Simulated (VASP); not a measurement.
# Geometry relaxation of RbTe$_{4}$ (part 2 of 3)

The same run, continued: RbTe$_{4}$ (P4/mmm, 5 atoms in the cell); Kohn-Sham DFT of a periodic cell, PBE with D3(BJ), VASP PAW PBE potentials, recommended, no spin polarisation (VASP 6.6.1); cutoff 600 eV, 10×10×4 k-mesh, Gaussian smearing of 0.1 eV. The structure was built on a prototype by a generator; it need not be a known phase. It belongs to a series of runs on one base structure; here: Rb between sheets of the Te type, stage 2 (P4/mmm, No. 123).

Geometry of the input (Å; fractional positions):
```
4.3481  0.0000  0.0000
0.0000  4.3481  0.0000
0.0000  0.0000  9.7510
Rb 0.5000  0.5000  0.0000
Te 0.5000  0.0000  0.6892
Te 0.0000  0.5000  0.6892
Te 0.5000  0.0000  0.3108
Te 0.0000  0.5000  0.3108
```

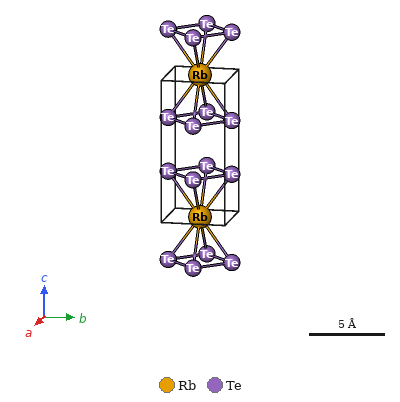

*The input geometry (ball-and-stick view of the cell of the calculation, seen slightly off an axis; bonded neighbours outside the cell are drawn too).*

### Parts of OUTCAR, continued
```
   k-points           NKPTS =     63   k-points in BZ     NKDIM =     63   number of bands    NBANDS=     20
   number of dos      NEDOS =    301   number of ions     NIONS =      5
   total plane-waves  NPLWV = 103680
   dimension x,y,z NGX =    36 NGY =   36 NGZ =   80
   dimension x,y,z NGXF=    72 NGYF=   72 NGZF=  160
   ions per type =               1   4
   NGX,Y,Z   is equivalent  to a cutoff of  13.76, 13.76, 13.64 a.u.
   NGXF,Y,Z  is equivalent  to a cutoff of  27.53, 27.53, 27.28 a.u.
 SYSTEM =  RbTe4
   PREC   = accura    normal or accurate (medium, high low for compatibility)
   ISTART =      0    job   : 0-new  1-cont  2-samecut
   ICHARG =      2    charge: 1-file 2-atom 10-const
   ISPIN  =      1    spin polarized calculation?
   LNONCOLLINEAR =      F non collinear calculations
   LSORBIT =      F    spin-orbit coupling
   LASPH  =      T    aspherical Exc in radial PAW
   ENCUT  =  600.0 eV  44.10 Ry    6.64 a.u.   8.68  8.68 19.48*2*pi/ulx,y,z
   NELM   =     80;   NELMIN=  2; NELMDL= -5     # of ELM steps
   EDIFF  = 0.1E-05   stopping-criterion for ELM
   LREAL  =      F    real-space projection
   EDIFFG = -.1E-01   stopping-criterion for IOM
   NSW    =    100    number of steps for IOM
   IBRION =      2    ionic relax: 0-MD 1-quasi-New 2-CG
   NFREE  =      1    steps in history (QN), initial steepest desc. (CG)
   ISIF   =      3    stress and relaxation
   ISYM   =      2    0-nonsym 1-usesym 2-fastsym
   POTIM  = 0.5000    time-step for ionic-motion
   TEBEG  =    0.0;   TEEND  =   0.0 temperature during run
   PSTRESS=    0.0 pullay stress
   NELECT =      33.0000    total number of electrons
   NUPDOWN=      -1.0000    fix difference up-down
   EMIN   =  10.00;   EMAX   =-10.00  energy-range for DOS
   EFERMI =   0.00;   METHOD = LEGACY
   ISMEAR =     0;   SIGMA  =   0.10  broadening in eV -4-tet -1-fermi 0-gaus
   EFERMI_NEDOS =   21; number of points for ismear=-14 and -15
   IALGO  =     68    algorithm
   IMIX   =      4    mixing-type and parameters
     AMIX     =   0.40;   BMIX     =  1.00
     AMIX_MAG =   1.60;   BMIX_MAG =  1.00
  volume/ion in A,a.u.               =      36.87       248.81
  Fermi-wavevector in a.u.,A,eV,Ry     =   0.922637  1.743531 11.582081  0.851259
  Thomas-Fermi vector in A             =   2.048186
   LORBIT       =      0    0 simple, 1 ext, 2 COOP (PROOUT), +10 PAW based schemes
   GGA     = PE    functional components
   LHFCALC =     F    Hartree Fock is set to
   AEXX    =    0.0000 exact exchange contribution
   IVDW    =    12    specifies the selected vdW correction
   LEPSILON=     F    determine dielectric tensor
   LRPA    =     F    only Hartree local field effects (RPA)
 conjugate gradient relaxation of ions
 non-spin polarized calculation
 RMM-DIIS sequential band-by-band and
 Gauss-broadening in eV      SIGMA  =   0.10
  energy-cutoff  :      600.00
  volume of cell :      184.35
 maximum number of plane-waves:      6191
 NGX is ok and might be reduce to    36
   NGX = 17   NGY = 17   NGZ = 39

--------------------------------------- Ionic step        1  -------------------------------------------

 number of electron      33.0000002 magnetization

 Free energy of the ion-electron system (eV)
  ---------------------------------------------------
  Ewald energy   TEWEN  =     -1346.32945993
  -Hartree energ DENC   =      -224.54620335
  -exchange      EXHF   =         0.00000000
  -V(xc)+E(xc)   XCENC  =       -82.61487622
  PAW double counting   =      2489.13933257    -2331.35786547
  entropy T*S    EENTRO =        -0.01632614
  eigenvalues    EBANDS =      -108.89187419
  Solvation  Ediel_sol  =         0.00000000
  ext. energy  EPLUGINS =         0.00000000
  ---------------------------------------------------
  free energy    TOTEN  =       -14.84451223 eV

  energy without entropy =      -14.82818608  energy(sigma->0) =      -14.83634916

------------------------ aborting loop because EDIFF is reached ----------------------------------------

 Edisp (eV)   -1.80845

 E8    (eV) :    -0.8597

  FORCE on cell =-STRESS in cart. coord.  units (eV):
  Direction    XX          YY          ZZ          XY          YZ          ZX
  --------------------------------------------------------------------------------------
  Ewald    -416.61474  -416.61474  -513.10130     0.00000     0.00000     0.00000
  Hartree    76.20153    76.20153    72.14279    -0.00000    -0.00000    -0.00000
  E(xc)    -125.78267  -125.78267  -127.73675     0.00000    -0.00000     0.00000
  Local    -174.13319  -174.13319  -110.98252     0.00000    -0.00000    -0.00000
  n-local   393.28130   394.11041   411.88397     8.63998     0.04226     0.09389
  augment  -104.83799  -104.83799  -113.10912    -0.00000     0.00000     0.00000
  Kinetic   309.24838   329.59448   348.75256    13.87188     0.04064    -0.06242
  Fock        0.00000     0.00000     0.00000     0.00000     0.00000     0.00000
  vdW        -1.87800    -1.87800    -1.85138    -0.00000    -0.00000     0.00000
  -------------------------------------------------------------------------------------
  Total       0.25539     0.25539     0.18140     0.00000     0.00000     0.00000
  in kB       2.21959     2.21959     1.57653     0.00000     0.00000     0.00000
  external pressure =        2.01 kB  Pullay stress =        0.00 kB

 VOLUME and BASIS-vectors are now :
 -----------------------------------------------------------------------------
  energy-cutoff  :      600.00
  volume of cell :      184.35
      direct lattice vectors                 reciprocal lattice vectors
     4.348095111  0.000000000  0.000000000     0.229985769  0.000000000  0.000000000
     0.000000000  4.348095111  0.000000000     0.000000000  0.229985769  0.000000000
     0.000000000  0.000000000  9.750970717     0.000000000  0.000000000  0.102553892

 POSITION                                       TOTAL-FORCE (eV/Angst)
 -----------------------------------------------------------------------------------
      2.17405      2.17405      0.00000         0.000000      0.000000     -0.000000
      2.17405      0.00000      6.72055         0.000000     -0.000000      0.016417
      0.00000      2.17405      6.72055         0.000000      0.000000      0.016417
      2.17405      0.00000      3.03042         0.000000      0.000000     -0.016417
      0.00000      2.17405      3.03042        -0.000000      0.000000     -0.016417
 -----------------------------------------------------------------------------------
    total drift:                                0.000000      0.000000      0.000000

  FREE ENERGIE OF THE ION-ELECTRON SYSTEM (eV)
  ---------------------------------------------------
  free  energy   TOTEN  =       -16.6529609775 eV

  energy  without entropy=      -16.6366348334  energy(sigma->0) =      -16.64479791

--------------------------------------- Ionic step        2  -------------------------------------------

 number of electron      33.0000002 magnetization

------------------------ aborting loop because EDIFF is reached ----------------------------------------

 Edisp (eV)   -1.79581

 E8    (eV) :    -0.8537

  FORCE on cell =-STRESS in cart. coord.  units (eV):
  Direction    XX          YY          ZZ          XY          YZ          ZX
  --------------------------------------------------------------------------------------
  Ewald    -415.85710  -415.85710  -511.63575     0.00000     0.00000     0.00000
  Hartree    76.57621    76.57621    72.42790    -0.00000    -0.00000    -0.00000
  E(xc)    -125.70035  -125.70035  -127.66664    -0.00000     0.00000     0.00000
  Local    -174.90663  -174.90663  -112.28117     0.00000    -0.00000     0.00000
  n-local   392.95939   393.75894   411.69909     8.65709     0.04309     0.09435
  augment  -104.82992  -104.82992  -113.10147     0.00000    -0.00000    -0.00000
  Kinetic   309.09563   329.19335   348.49138    13.82623     0.04030    -0.06060
  Fock        0.00000     0.00000     0.00000     0.00000     0.00000     0.00000
  vdW        -1.86606    -1.86606    -1.83844    -0.00000     0.00000    -0.00000
  -------------------------------------------------------------------------------------
  Total      -0.12431    -0.12431     0.05079     0.00000     0.00000     0.00000
  in kB      -1.07315    -1.07315     0.43845     0.00000     0.00000     0.00000
  external pressure =       -0.57 kB  Pullay stress =        0.00 kB

 VOLUME and BASIS-vectors are now :
 -----------------------------------------------------------------------------
  energy-cutoff  :      600.00
  volume of cell :      185.59
      direct lattice vectors                 reciprocal lattice vectors
     4.358809505  0.000000000  0.000000000     0.229420441 -0.000000000 -0.000000000
     0.000000000  4.358809505 -0.000000000     0.000000000  0.229420441 -0.000000000
     0.000000000  0.000000000  9.768037329     0.000000000  0.000000000  0.102374711

 POSITION                                       TOTAL-FORCE (eV/Angst)
 -----------------------------------------------------------------------------------
      2.17940      2.17940      9.76804         0.000000      0.000000     -0.000000
      2.17940      4.35881      6.73311         0.000000      0.000000      0.013956
      0.00000      2.17940      6.73311         0.000000      0.000000      0.013956
      2.17940      0.00000      3.03493        -0.000000     -0.000000     -0.013956
      4.35881      2.17940      3.03493        -0.000000     -0.000000     -0.013956
 -----------------------------------------------------------------------------------
    total drift:                                0.000000     -0.000000     -0.000000

  FREE ENERGIE OF THE ION-ELECTRON SYSTEM (eV)
  ---------------------------------------------------
  free  energy   TOTEN  =       -16.6535128389 eV

  energy  without entropy=      -16.6375030748  energy(sigma->0) =      -16.64550796

--------------------------------------- Ionic step        3  -------------------------------------------

 number of electron      33.0000002 magnetization

------------------------ aborting loop because EDIFF is reached ----------------------------------------

 Edisp (eV)   -1.79883

 E8    (eV) :    -0.8551

  FORCE on cell =-STRESS in cart. coord.  units (eV):
  Direction    XX          YY          ZZ          XY          YZ          ZX
  --------------------------------------------------------------------------------------
  Ewald    -416.03811  -416.03811  -511.98540    -0.00000    -0.00000     0.00000
  Hartree    76.48493    76.48493    72.35818    -0.00000    -0.00000    -0.00000
  E(xc)    -125.72121  -125.72121  -127.68431    -0.00000    -0.00000    -0.00000
  Local    -174.72222  -174.72222  -111.96906     0.00000    -0.00000    -0.00000
  n-local   393.03101   393.83654   411.73390     8.65296     0.04282     0.09419
  augment  -104.82851  -104.82851  -113.09898    -0.00000     0.00000     0.00000
  Kinetic   309.12614   329.28488   348.54688    13.83703     0.04044    -0.06107
  Fock        0.00000     0.00000     0.00000     0.00000     0.00000     0.00000
  vdW        -1.86891    -1.86891    -1.84153     0.00000    -0.00000    -0.00000
  -------------------------------------------------------------------------------------
  Total      -0.04470    -0.04470     0.06974     0.00000    -0.00000     0.00000
  in kB      -0.38650    -0.38650     0.60299     0.00000    -0.00000     0.00000
  external pressure =       -0.06 kB  Pullay stress =        0.00 kB

 VOLUME and BASIS-vectors are now :
 -----------------------------------------------------------------------------
  energy-cutoff  :      600.00
  volume of cell :      185.29
      direct lattice vectors                 reciprocal lattice vectors
     4.356247233  0.000000000  0.000000000     0.229555383 -0.000000000 -0.000000000
     0.000000000  4.356247233 -0.000000000     0.000000000  0.229555383 -0.000000000
     0.000000000  0.000000000  9.763955968     0.000000000  0.000000000  0.102417504

 POSITION                                       TOTAL-FORCE (eV/Angst)
 -----------------------------------------------------------------------------------
      2.17812      2.17812     -0.00000        -0.000000     -0.000000      0.000000
      2.17812      0.00000      6.73011         0.000000      0.000000      0.014533
      0.00000      2.17812      6.73011         0.000000      0.000000      0.014533
      2.17812      4.35625      3.03385        -0.000000     -0.000000     -0.014533
      0.00000      2.17812      3.03385        -0.000000     -0.000000     -0.014533
 -----------------------------------------------------------------------------------
    total drift:                                0.000000      0.000000     -0.000000

  FREE ENERGIE OF THE ION-ELECTRON SYSTEM (eV)
  ---------------------------------------------------
  free  energy   TOTEN  =       -16.6535727194 eV

  energy  without entropy=      -16.6374896539  energy(sigma->0) =      -16.64553119

[... ionic steps 4 to 7 ...]

--------------------------------------- Ionic step        8  -------------------------------------------

 number of electron      33.0000002 magnetization

------------------------ aborting loop because EDIFF is reached ----------------------------------------

 Edisp (eV)   -1.79036

 E8    (eV) :    -0.8510

  FORCE on cell =-STRESS in cart. coord.  units (eV):
  Direction    XX          YY          ZZ          XY          YZ          ZX
  --------------------------------------------------------------------------------------
  Ewald    -413.64965  -413.64965  -514.51977     0.00000    -0.00000    -0.00000
  Hartree    77.55109    77.55109    71.28221    -0.00000    -0.00000    -0.00000
  E(xc)    -125.68988  -125.68988  -127.69807     0.00000     0.00000    -0.00000
  Local    -177.77429  -177.77429  -108.74286     0.00000     0.00000     0.00000
  n-local   392.84575   393.68170   411.96978     8.60057     0.03650     0.08859
  augment  -104.76960  -104.76960  -113.19391    -0.00000    -0.00000    -0.00000
  Kinetic   308.97804   328.96460   348.79174    13.66475     0.03484    -0.06155
  Fock        0.00000     0.00000     0.00000     0.00000     0.00000     0.00000
  vdW        -1.85981    -1.85981    -1.83702    -0.00000    -0.00000    -0.00000
  -------------------------------------------------------------------------------------
  Total      -0.07011    -0.07011    -0.06091     0.00000    -0.00000     0.00000
  in kB      -0.60406    -0.60406    -0.52482     0.00000    -0.00000     0.00000
  external pressure =       -0.58 kB  Pullay stress =        0.00 kB

 VOLUME and BASIS-vectors are now :
 -----------------------------------------------------------------------------
  energy-cutoff  :      600.00
  volume of cell :      185.96
      direct lattice vectors                 reciprocal lattice vectors
     4.355889443  0.000000000  0.000000000     0.229574238 -0.000000000 -0.000000000
    -0.000000000  4.355889443 -0.000000000     0.000000000  0.229574238 -0.000000000
     0.000000000  0.000000000  9.801026920     0.000000000  0.000000000  0.102030125

 POSITION                                       TOTAL-FORCE (eV/Angst)
```

Timing: the PBE+D3(BJ) cell relaxation behind this (5 atoms in its input) needed 18 min on one MPI rank of Intel Xeon Platinum 8488C (Sapphire Rapids). The command was `mpirun -np 1 vasp_std > vasp.out`. The host was shared, so the time is rough.

In VASP's log, the TOTEN of an electronic step leaves out the dispersion correction, which the final TOTEN includes.

A closer look at the VASP input:

The output of the VASP run above holds a warning:

```
Your highest band is occupied at some k-points! Unless you are
performing a calculation for an insulator or semiconductor, without
unoccupied bands, you have included TOO FEW BANDS!! Please increase
the parameter NBANDS in file INCAR to ensure that the highest band
is unoccupied at all k-points. It is always recommended to include
a few unoccupied bands to accelerate the convergence of
molecular-dynamics runs (even for insulators or semiconductors),
since the presence of unoccupied bands improves wavefunction
prediction and helps to suppress 'band-crossings'.
```

With 20 bands the highest one wasn't always empty. A run without an empty band can't tell whether further states should be occupied, and if they should, its results are off.

So the calculation was run again with this line in the INCAR, all else as before:

```
NBANDS = 28
```

The warning no longer appears.

|  | first run | second run |
| --- | --- | --- |
| relaxed volume per atom (Å³) | 37.12 | 37.13 |

Here the values hardly move, which could only be known by checking.

Both runs used VASP 6.6.1, the later one in a build with local bug fixes. The second took 43 min on one core of an Intel Xeon Platinum 8375C, on a shared host.
